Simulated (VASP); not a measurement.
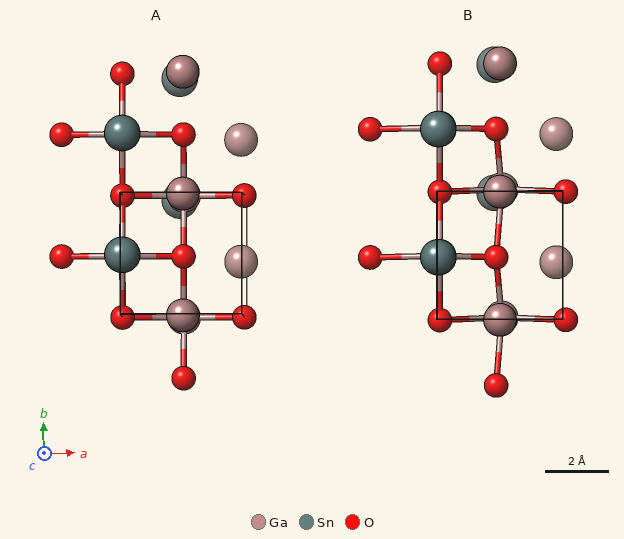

Two geometries of a crystal of Ga₂SnO (a generated structure, set up in P1), drawn at one scale. One is the start of a relaxation, the other its converged end. A ball-and-stick model of the cell of the calculation, repeated 1 × 2 × 1 with one cell outlined, seen along the c axis.

Theory: Kohn-Sham DFT of a periodic cell, PBE, VASP PAW PBE potentials, recommended in VASP 6.6.1. (plane-wave cutoff 520 eV; k-point mesh 6 × 6 × 3; occupations gaussian; smearing width 0.15 eV; no spin polarisation)

> Which of the two is the end point?

Structure A is the relaxed one. The run lets cell and atoms move. The largest moves relative to the cell, 0.15 Å, are those of Ga and Sn atoms. By element the largest moves are Sn 0.15 Å, Ga 0.15 Å, O 0.13 Å. The volume changes by −8.3 %, with a 4.004 → 3.871 Å (−3.3 %), b 4.076 → 3.871 Å (−5.0 %), c 10.417 → 10.390 Å (−0.3 %), α 91.9° → 90.1°, β 88.5° → 90.1°. Near-neighbour distances that change, for instance: Ga–O 2.391 → 2.098 Å, Ga–O 2.377 → 2.092 Å, Ga–O 2.270 → 2.090 Å, Ga–O 2.225 → 2.087 Å. Among the angles between lasting bonds that change: Ga–O–Ga 105.1° → 98.5°, O–Ga–O 130.2° → 135.4°, Ga–O–Ga 130.2° → 135.4°. The space group stays P1 (No. 1). The energy falls by 108 meV per atom in 29 geometry steps. Largest force component: 1.3 eV/Å at the start, 0.026 eV/Å at the end. The pressure goes from −4.25 to −0.04 GPa.

Limits of the set-up: layers or molecules are held without a dispersion correction, so any spacing between them is unreliable.

The PBE cell relaxation behind this (8 atoms in its input) took 8.2 min of wall time on 4 MPI ranks of Intel Xeon 6975P-C (Granite Rapids). The command was `mpirun -np 4 vasp_std > vasp.out`. The host was shared with other jobs, which can slow a run.

A second look at the settings:

There is a warning in the output of the VASP run above:

```
You have a (more or less) 'small supercell' and for smaller cells
it is recommended to use the reciprocal-space projection scheme!
The real-space optimization is not efficient for small cells and it
is also less accurate ...
Therefore, set LREAL=.FALSE. in the INCAR file.
```

LREAL = Auto evaluates the projectors on a real-space grid. That approximation is meant to save time in large cells, and LREAL = .FALSE. avoids its error.

So the calculation was run again with this line in the INCAR, all else as before:

```
LREAL = .FALSE.
```

The warning no longer appears.

|  | first run | second run |
| --- | --- | --- |
| relaxed length of the first cell vector (Å) | 3.871 | 3.875 |
| relaxed length of the second cell vector (Å) | 3.871 | 3.870 |
| relaxed length of the third cell vector (Å) | 10.390 | 10.402 |

Here the values hardly move, which could only be known by checking. The table's cell vectors are those of the input file, which needn't be the axes named or drawn above.

Both runs used VASP 6.6.1, the later one in a build with local bug fixes. The second took 45 min on one core of an Intel Xeon Platinum 8375C, on a shared host.
